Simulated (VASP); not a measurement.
# Geometry relaxation of WSi2 (part 3 of 3)

The same run, continued: WSi2 (I4/mmm, 3 atoms in the cell); Kohn-Sham DFT of a periodic cell, PBE, VASP PAW PBE potentials, recommended, no spin polarisation (VASP 6.6.1); cutoff 200 eV, 18×18×18 k-mesh, Gaussian smearing of 0.1 eV. The structure derives from an entry of the Crystallography Open Database.

Geometry of the input (Å; fractional positions):
```
-1.6069  1.6069  3.9150
1.6069  -1.6069  3.9150
1.6069  1.6069  -3.9150
Si 0.3347  0.3347  0.0000
Si 0.6653  0.6653  -0.0000
W  0.0000  0.0000  0.0000
```

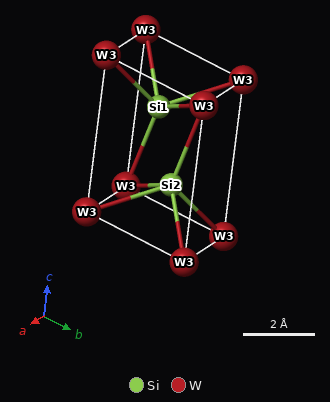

*The geometry at step 4, counting from 0 (ball-and-stick view of the reduced cell, seen slightly off an axis; atoms are numbered from 1 in the order of the input).*

**Parts of OUTCAR, continued**
```
 -----------------------------------------------------------------------------
  energy-cutoff  :      200.00
  volume of cell :       40.47
      direct lattice vectors                 reciprocal lattice vectors
    -1.606819552  1.606819552  3.918543083     0.000000000  0.311173709  0.127598444
     1.606819552 -1.606819552  3.918543083     0.311173709  0.000000000  0.127598444
     1.606819552  1.606819552 -3.918543083     0.311173709  0.311173709  0.000000000

 POSITION                                       TOTAL-FORCE (eV/Angst)
 -----------------------------------------------------------------------------------
      0.00000      0.00000      2.62045         0.000000      0.000000     -0.002745
      0.00000      0.00000      5.21664         0.000000      0.000000      0.002745
      0.00000      0.00000     -0.00000        -0.000000     -0.000000      0.000000
 -----------------------------------------------------------------------------------
    total drift:                                0.000000     -0.000000     -0.000000

  FREE ENERGIE OF THE ION-ELECTRON SYSTEM (eV)
  ---------------------------------------------------
  free  energy   TOTEN  =       -24.6945787720 eV

  energy  without entropy=      -24.6936639249  energy(sigma->0) =      -24.69412135

--------------------------------------- Ionic step        6  -------------------------------------------

 number of electron      22.0000003 magnetization

------------------------ aborting loop because EDIFF is reached ----------------------------------------

  FORCE on cell =-STRESS in cart. coord.  units (eV):
  Direction    XX          YY          ZZ          XY          YZ          ZX
  --------------------------------------------------------------------------------------
  -------------------------------------------------------------------------------------
  Total        0.0130033      0.0130033     -0.0080516      0.0000000     -0.0000000      0.0000000
  in kB        0.5147976      0.5147976     -0.3187619      0.0000000     -0.0000000      0.0000000
  external PRESSURE =       0.2369444 kB  Pullay stress =       0.0000000 kB

 VOLUME and BASIS-vectors are now :
 -----------------------------------------------------------------------------
  energy-cutoff  :      200.00
  volume of cell :       40.47
      direct lattice vectors                 reciprocal lattice vectors
    -1.606831404  1.606831404  3.918552826     0.000000000  0.311171414  0.127598127
     1.606831404 -1.606831404  3.918552826     0.311171414  0.000000000  0.127598127
     1.606831404  1.606831404 -3.918552826     0.311171414  0.311171414  0.000000000

 POSITION                                       TOTAL-FORCE (eV/Angst)
 -----------------------------------------------------------------------------------
      0.00000      0.00000      2.62048         0.000000      0.000000     -0.003319
      0.00000      0.00000      5.21662        -0.000000     -0.000000      0.003319
      0.00000      0.00000      0.00000        -0.000000     -0.000000     -0.000000
 -----------------------------------------------------------------------------------
    total drift:                                0.000000     -0.000000     -0.000000

  FREE ENERGIE OF THE ION-ELECTRON SYSTEM (eV)
  ---------------------------------------------------
  free  energy   TOTEN  =       -24.6945787953 eV

  energy  without entropy=      -24.6936642407  energy(sigma->0) =      -24.69412152

--------------------------------------- Ionic step        7  -------------------------------------------

 number of electron      22.0000003 magnetization

------------------------ aborting loop because EDIFF is reached ----------------------------------------

  FORCE on cell =-STRESS in cart. coord.  units (eV):
  Direction    XX          YY          ZZ          XY          YZ          ZX
  --------------------------------------------------------------------------------------
  -------------------------------------------------------------------------------------
  Total       -0.0085888     -0.0085888      0.0005766      0.0000000      0.0000000      0.0000000
  in kB       -0.3399719     -0.3399719      0.0228234      0.0000000      0.0000000      0.0000000
  external PRESSURE =      -0.2190401 kB  Pullay stress =       0.0000000 kB

 VOLUME and BASIS-vectors are now :
 -----------------------------------------------------------------------------
  energy-cutoff  :      200.00
  volume of cell :       40.48
      direct lattice vectors                 reciprocal lattice vectors
    -1.607065324  1.607065324  3.918082068     0.000000000  0.311126121  0.127613458
     1.607065324 -1.607065324  3.918082068     0.311126121  0.000000000  0.127613458
     1.607065324  1.607065324 -3.918082068     0.311126121  0.311126121  0.000000000

 POSITION                                       TOTAL-FORCE (eV/Angst)
 -----------------------------------------------------------------------------------
      0.00000      0.00000      2.61992        -0.000000     -0.000000      0.002280
      1.60707      1.60707      1.29816         0.000000      0.000000     -0.002280
      0.00000      0.00000      7.83616        -0.000000     -0.000000      0.000000
 -----------------------------------------------------------------------------------
    total drift:                               -0.000000      0.000000     -0.000000

  FREE ENERGIE OF THE ION-ELECTRON SYSTEM (eV)
  ---------------------------------------------------
  free  energy   TOTEN  =       -24.6945796356 eV

  energy  without entropy=      -24.6936643397  energy(sigma->0) =      -24.69412199

--------------------------------------- Ionic step        8  -------------------------------------------

 number of electron      22.0000003 magnetization

 Free energy of the ion-electron system (eV)
  ---------------------------------------------------
  ext. energy  EPLUGINS =         0.00000000
  ---------------------------------------------------
  free energy    TOTEN  =       -24.69458040 eV

  energy without entropy =      -24.69366545  energy(sigma->0) =      -24.69412292

 E-fermi :  11.9767     XC(G=0): -12.5279

 val. band max:       11.9471673263   @ k =  -0.3889   0.5000   0.3333
 cond. band min:      12.0129702297   @ k =  -0.3889  -0.4444   0.3889
 fundamental gap:      0.0658029034
 Fermi energy:        11.9766528444

 k-point     1 :       0.0000    0.0000    0.0000
  band No.  band energies     occupation
      1     -61.8928      2.00000
      2     -26.1711      2.00000
      3     -26.1499      2.00000
      4     -26.1499      2.00000
      5      -2.1241      2.00000
      6       5.1102      2.00000
      7       8.2017      2.00000
      8       8.6430      2.00000
      9       9.1080      2.00000
     10       9.1080      2.00000
     11      12.6352      0.00000
     12      14.6963      0.00000
     13      14.9429      0.00000
     14      15.0602      0.00000
     15      15.0602      0.00000

 k-point     2 :       0.0556   -0.0000    0.0000
  band No.  band energies     occupation
      1     -61.8925      2.00000
      2     -26.1706      2.00000
      3     -26.1565      2.00000
      4     -26.1492      2.00000
      5      -2.0651      2.00000
      6       5.1153      2.00000
      7       8.0065      2.00000
      8       8.6461      2.00000
      9       9.1481      2.00000
     10       9.1930      2.00000
     11      12.3777      0.00000
     12      14.5329      0.00000
     13      14.8224      0.00000
     14      15.1231      0.00000
     15      15.3562      0.00000

 k-point     3 :       0.1111   -0.0000    0.0000
  band No.  band energies     occupation
      1     -61.8916      2.00000
      2     -26.1757      2.00000
      3     -26.1691      2.00000
      4     -26.1474      2.00000
      5      -1.8893      2.00000
      6       5.1214      2.00000
      7       7.5796      2.00000
      8       8.6335      2.00000
      9       9.2695      2.00000
     10       9.3369      2.00000
     11      11.8426      1.94193
     12      14.0620      0.00000
     13      14.4623      0.00000
     14      15.6003      0.00000
     15      15.9637      0.00000

 k-point     4 :       0.1667    0.0000    0.0000
  band No.  band energies     occupation
      1     -61.8908      2.00000
      2     -26.2050      2.00000
      3     -26.1669      2.00000
      4     -26.1447      2.00000
      5      -1.6008      2.00000
      6       5.0927      2.00000
      7       7.0982      2.00000
      8       8.5434      2.00000
      9       9.4487      2.00000
     10       9.4563      2.00000
     11      11.2586      2.00000
     12      13.5515      0.00000
     13      14.2200      0.00000
     14      16.1752      0.00000
     15      16.4185      0.00000

 k-point     5 :       0.2222    0.0000   -0.0000
  band No.  band energies     occupation
      1     -61.8898      2.00000
      2     -26.2407      2.00000
      3     -26.1641      2.00000
      4     -26.1415      2.00000
      5      -1.2056      2.00000
      6       4.9566      2.00000
      7       6.6934      2.00000
      8       8.3136      2.00000
      9       9.5118      2.00000
     10       9.6712      2.00000
     11      10.7791      2.00000
     12      13.2717      0.00000
     13      14.1358      0.00000
     14      16.4565      0.00000
     15      16.5267      0.00000

 [... the levels of 18 k-points are left out ...]

 k-point    24 :      -0.2222    0.0556    0.0000
  band No.  band energies     occupation
      1     -61.8894      2.00000
      2     -26.2399      2.00000
      3     -26.1629      2.00000
      4     -26.1479      2.00000
      5      -1.2167      2.00000
      6       5.2295      2.00000
      7       6.5806      2.00000
      8       8.3524      2.00000
      9       9.0999      2.00000
     10       9.8280      2.00000
     11      10.5685      2.00000
     12      13.5808      0.00000
     13      14.2289      0.00000
     14      16.4072      0.00000
     15      16.5271      0.00000

 [... further k-points ...]

------------------------ aborting loop because EDIFF is reached ----------------------------------------

  FORCE on cell =-STRESS in cart. coord.  units (eV):
  Direction    XX          YY          ZZ          XY          YZ          ZX
  --------------------------------------------------------------------------------------
  -------------------------------------------------------------------------------------
  Total       -0.0003716     -0.0003716     -0.0027287      0.0000000      0.0000000      0.0000000
  in kB       -0.0147082     -0.0147082     -0.1080198      0.0000000      0.0000000      0.0000000
  external PRESSURE =      -0.0458121 kB  Pullay stress =       0.0000000 kB

 VOLUME and BASIS-vectors are now :
 -----------------------------------------------------------------------------
  energy-cutoff  :      200.00
  volume of cell :       40.47
      direct lattice vectors                 reciprocal lattice vectors
    -1.606962172  1.606962172  3.918289659     0.000000000  0.311146092  0.127606697
     1.606962172 -1.606962172  3.918289659     0.311146092  0.000000000  0.127606697
     1.606962172  1.606962172 -3.918289659     0.311146092  0.311146092  0.000000000

 POSITION                                       TOTAL-FORCE (eV/Angst)
 -----------------------------------------------------------------------------------
      0.00000      0.00000      2.62017        -0.000000      0.000000     -0.000199
      0.00000      0.00000      5.21641         0.000000      0.000000      0.000199
      0.00000      0.00000     -0.00000         0.000000     -0.000000      0.000000
 -----------------------------------------------------------------------------------
    total drift:                               -0.000000      0.000000     -0.000000

  FREE ENERGIE OF THE ION-ELECTRON SYSTEM (eV)
  ---------------------------------------------------
  free  energy   TOTEN  =       -24.6945804009 eV

  energy  without entropy=      -24.6936654480  energy(sigma->0) =      -24.69412292

 reached required accuracy - stopping structural energy minimisation
```

**CONTCAR**
```
Si2W
   1.00000000000000
    -1.6069621720407721    1.6069621720407721    3.9182896588806773
     1.6069621720407721   -1.6069621720407721    3.9182896588806773
     1.6069621720407721    1.6069621720407721   -3.9182896588806773
  Si              W
     2     1
Direct
     0.3343508140153675    0.3343508140153675    0.0000000000000000
     0.6656491859846324    0.6656491859846324    0.0000000000000000
     0.0000000000000000    0.0000000000000000    0.0000000000000000

  0.00000000E+00  0.00000000E+00  0.00000000E+00
  0.00000000E+00  0.00000000E+00  0.00000000E+00
  0.00000000E+00  0.00000000E+00  0.00000000E+00
```

**Trajectory as extended XYZ (Å, eV, eV/Å), 8 frames, from step=0 to step=7**
```
3
Lattice="-1.6069 1.6069 3.9150 1.6069 -1.6069 3.9150 1.6069 1.6069 -3.9150" Properties=species:S:1:pos:R:3:forces:R:3 step=0 energy=-24.69436
Si    0.0000    0.0000    2.6207    0.0000   0.0000  -0.0603
Si    0.0000    0.0000    5.2092    0.0000   0.0000   0.0603
W     0.0000    0.0000    0.0000    0.0000   0.0000   0.0000
3
Lattice="-1.6081 1.6081 3.9241 1.6081 -1.6081 3.9241 1.6081 1.6081 -3.9241" Properties=species:S:1:pos:R:3:forces:R:3 step=1 energy=-24.69427
Si    0.0000    0.0000    2.6239    0.0000   0.0000   0.0112
Si    0.0000    0.0000    5.2244    0.0000   0.0000  -0.0112
W     1.6081    1.6081    3.9241    0.0000   0.0000   0.0000
3
Lattice="-1.6074 1.6074 3.9190 1.6074 -1.6074 3.9190 1.6074 1.6074 -3.9190" Properties=species:S:1:pos:R:3:forces:R:3 step=2 energy=-24.69452
Si    0.0000    0.0000    2.6221    0.0000   0.0000  -0.0282
Si    0.0000    0.0000    5.2160    0.0000   0.0000   0.0282
W     0.0000    0.0000    0.0000    0.0000   0.0000   0.0000
3
Lattice="-1.6066 1.6066 3.9184 1.6066 -1.6066 3.9184 1.6066 1.6066 -3.9184" Properties=species:S:1:pos:R:3:forces:R:3 step=3 energy=-24.69457
Si    0.0000    0.0000    2.6200    0.0000   0.0000   0.0047
Si    1.6066    1.6066    1.2984    0.0000   0.0000  -0.0047
W     0.0000    0.0000    7.8368    0.0000   0.0000   0.0000
3
Lattice="-1.6068 1.6068 3.9185 1.6068 -1.6068 3.9185 1.6068 1.6068 -3.9185" Properties=species:S:1:pos:R:3:forces:R:3 step=4 energy=-24.69458
Si    0.0000    0.0000    2.6204    0.0000   0.0000  -0.0027
Si    0.0000    0.0000    5.2166    0.0000   0.0000   0.0027
W     0.0000    0.0000    0.0000    0.0000   0.0000   0.0000
3
Lattice="-1.6068 1.6068 3.9186 1.6068 -1.6068 3.9186 1.6068 1.6068 -3.9186" Properties=species:S:1:pos:R:3:forces:R:3 step=5 energy=-24.69458
Si    0.0000    0.0000    2.6205    0.0000   0.0000  -0.0033
Si    0.0000    0.0000    5.2166    0.0000   0.0000   0.0033
W     0.0000    0.0000    0.0000    0.0000   0.0000   0.0000
3
Lattice="-1.6071 1.6071 3.9181 1.6071 -1.6071 3.9181 1.6071 1.6071 -3.9181" Properties=species:S:1:pos:R:3:forces:R:3 step=6 energy=-24.69458
Si    0.0000    0.0000    2.6199    0.0000   0.0000   0.0023
Si    1.6071    1.6071    1.2982    0.0000   0.0000  -0.0023
W     0.0000    0.0000    7.8362    0.0000   0.0000   0.0000
3
Lattice="-1.6070 1.6070 3.9183 1.6070 -1.6070 3.9183 1.6070 1.6070 -3.9183" Properties=species:S:1:pos:R:3:forces:R:3 step=7 energy=-24.69458
Si    0.0000    0.0000    2.6202    0.0000   0.0000  -0.0002
Si    0.0000    0.0000    5.2164    0.0000   0.0000   0.0002
W     0.0000    0.0000    0.0000    0.0000   0.0000   0.0000
```

**Key numbers**

```json
{"quantity": "outcome", "value": "converged"}
{"quantity": "space group (tolerance 0.01 Å)", "value": "I4/mmm (139)"}
{"quantity": "electrons treated", "value": "22"}
{"quantity": "free energy", "value": "−24.6946 eV"}
{"quantity": "Fermi energy", "value": "11.977 eV"}
{"quantity": "gap on the k-point mesh", "value": "none (metallic)"}
{"quantity": "pressure", "value": "0.00 GPa"}
{"quantity": "final volume", "value": "40.47 Å³"}
{"quantity": "largest force (length of the vector) at the end", "value": "under 0.001 eV/Å"}
{"quantity": "final cell", "value": "a = 4.530 Å, b = 4.530 Å, c = 4.530 Å, α = 138.44°, β = 138.44°, γ = 60.23°"}
{"quantity": "wall time", "value": "72 s (CPU time 4.6 min)"}
{"quantity": "peak memory", "value": "0.18 GiB"}
```

Spin–orbit coupling is left out, which matters for W.

Hardware used: 4 MPI ranks of Intel Xeon Platinum 8488C (Sapphire Rapids). The host was shared with other jobs.

A closer look at the VASP input:

There is a fault in the input of the VASP run above. ENCUT = 200 eV lies below the default cutoff (ENMAX) of the Si potential. An incomplete basis shows most in the stress, where it acts as a false pressure (Pulay stress), and so also in a relaxed cell. The usual choice for stresses is about 1.3 times the largest ENMAX.

So the calculation was run again with this line in the INCAR, all else as before:

```
ENCUT = 320
```

|  | first run | second run |
| --- | --- | --- |
| relaxed volume per atom (Å³) | 13.49 | 13.65 |
| relaxed length of the first cell vector (Å) | 4.530 | 4.546 |

With the change the relaxed volume per atom grows by 0.16 Å³ (1.2 %). As far as this setting goes, the second run's values are the better ones. The other settings and the input cell are as before, and weren't tested.

Both runs used VASP 6.6.1, the later one in a build with local bug fixes that don't change this comparison. The second took 6.7 min on one core of an Intel Xeon 6975P-C, on a shared host.

The run was launched with:

```sh
cat potpaw_PBE.64/Si/POTCAR potpaw_PBE.64/W_sv/POTCAR > POTCAR
mpirun -np 4 vasp_std > vasp.out
```
